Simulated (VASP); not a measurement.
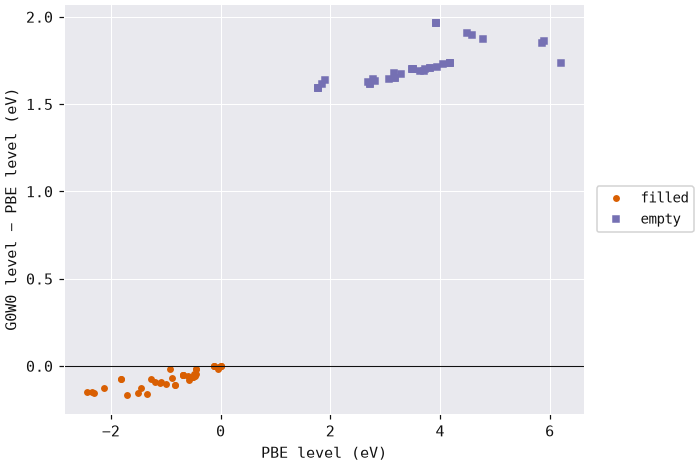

Change of each level from PBE to G0W0 against its PBE energy, both sets counted from their own valence top.

System: cubic perovskite-type BaTiO₃, space group Pm-3m, 5 atoms in the cell; cubic a = 4.006 Å. Starting point: PBE, VASP PAW PBE potentials, release 64 (Ba_sv_GW, Ti_sv_GW, O_GW), no spin polarisation, no spin-orbit coupling, 4×4×4 k mesh, 500 eV cutoff, Gaussian smearing of 0.01 eV (VASP). Many-body step: G0W0 with GW iterations 1, cutoff of the response function 150 eV, frequency points 50 and empty bands 268.

Q: By how much does the gap open?

A: Over the k points that were corrected, the smallest gap goes from 1.78 eV in PBE (R to Γ) to 3.37 eV in G0W0 (R to Γ), a change of +1.59 eV (+90 %).

Q: What are the quasiparticle weights at the band edges?

A: The quasiparticle weight (renormalisation factor) lies between 0.68 and 0.73 for the top filled and first empty levels.

Q: Is the correction a rigid shift of the empty levels?

A: Counted from the valence top, the lowest empty level moves by +1.59 eV at Γ, +1.64 eV at X and +1.74 eV at R; over the 10 points that were corrected the shifts run from +1.59 to +1.74 eV: a spread of 0.15 eV on a mean of 1.66 eV, so one scissor shift describes this level well.

| k point | PBE direct gap (eV) | G0W0 direct gap (eV) |
| --- | --- | --- |
| Γ | 1.90 | 3.49 |
| X | 2.59 | 4.28 |
| R | 4.17 | 5.91 |

Bands, screening cutoff and mesh are small and nothing is extrapolated, so the quasiparticle values aren't converged. BaTiO3 is cubic only at high temperature; at room temperature it is distorted.

The VASP run behind this (5 atoms in its input) needed 5 min of wall time on 4 MPI ranks of Intel Xeon 6975P-C (Granite Rapids). Command: `mpirun -np 4 vasp_std > vasp.out`. The host was shared with other jobs.

Refining the calculation:

There is a warning in the output of the VASP run above:

```
Automatic setting of frequency mesh for GW failed. Frequency mesh
properly not suitable for determining QP energies. Consider
increasing number of kpoints.
```

The frequency grid, with NOMEGA = 50 and OMEGAMAX left to VASP, is too coarse for a Kohn–Sham gap of 1.78 eV. The warning speaks of k-points, but it appears when OMEGAMAX/NOMEGA is more than about half the Kohn–Sham gap, and a denser frequency grid ends it on the same k mesh.

So the calculation was run again with these lines in the INCAR, and nothing else changed:

```
NOMEGA = 96
OMEGAMAX = 30
```

The warning no longer appears. A third run, with NOMEGA = 192, tests whether that is enough.

|  | first run | second run | third run |
| --- | --- | --- | --- |
| quasiparticle gap (eV) | 3.37 | 3.15 | 3.08 |
| least direct quasiparticle gap (eV) | 3.49 | 3.27 | 3.20 |

The coarse grid made the gap 0.22 eV wider than the second run's. Refining further moves it by only 0.07 eV, so about 3.08 eV is the value to keep from these settings. The k mesh, the bands and the response cutoff are unchanged, so this says nothing about their convergence.

All runs used VASP 6.6.1, the later ones in a build with local bug fixes that don't change this comparison. The second took 21 min on one core of an Intel Xeon 6975P-C, on a shared host.
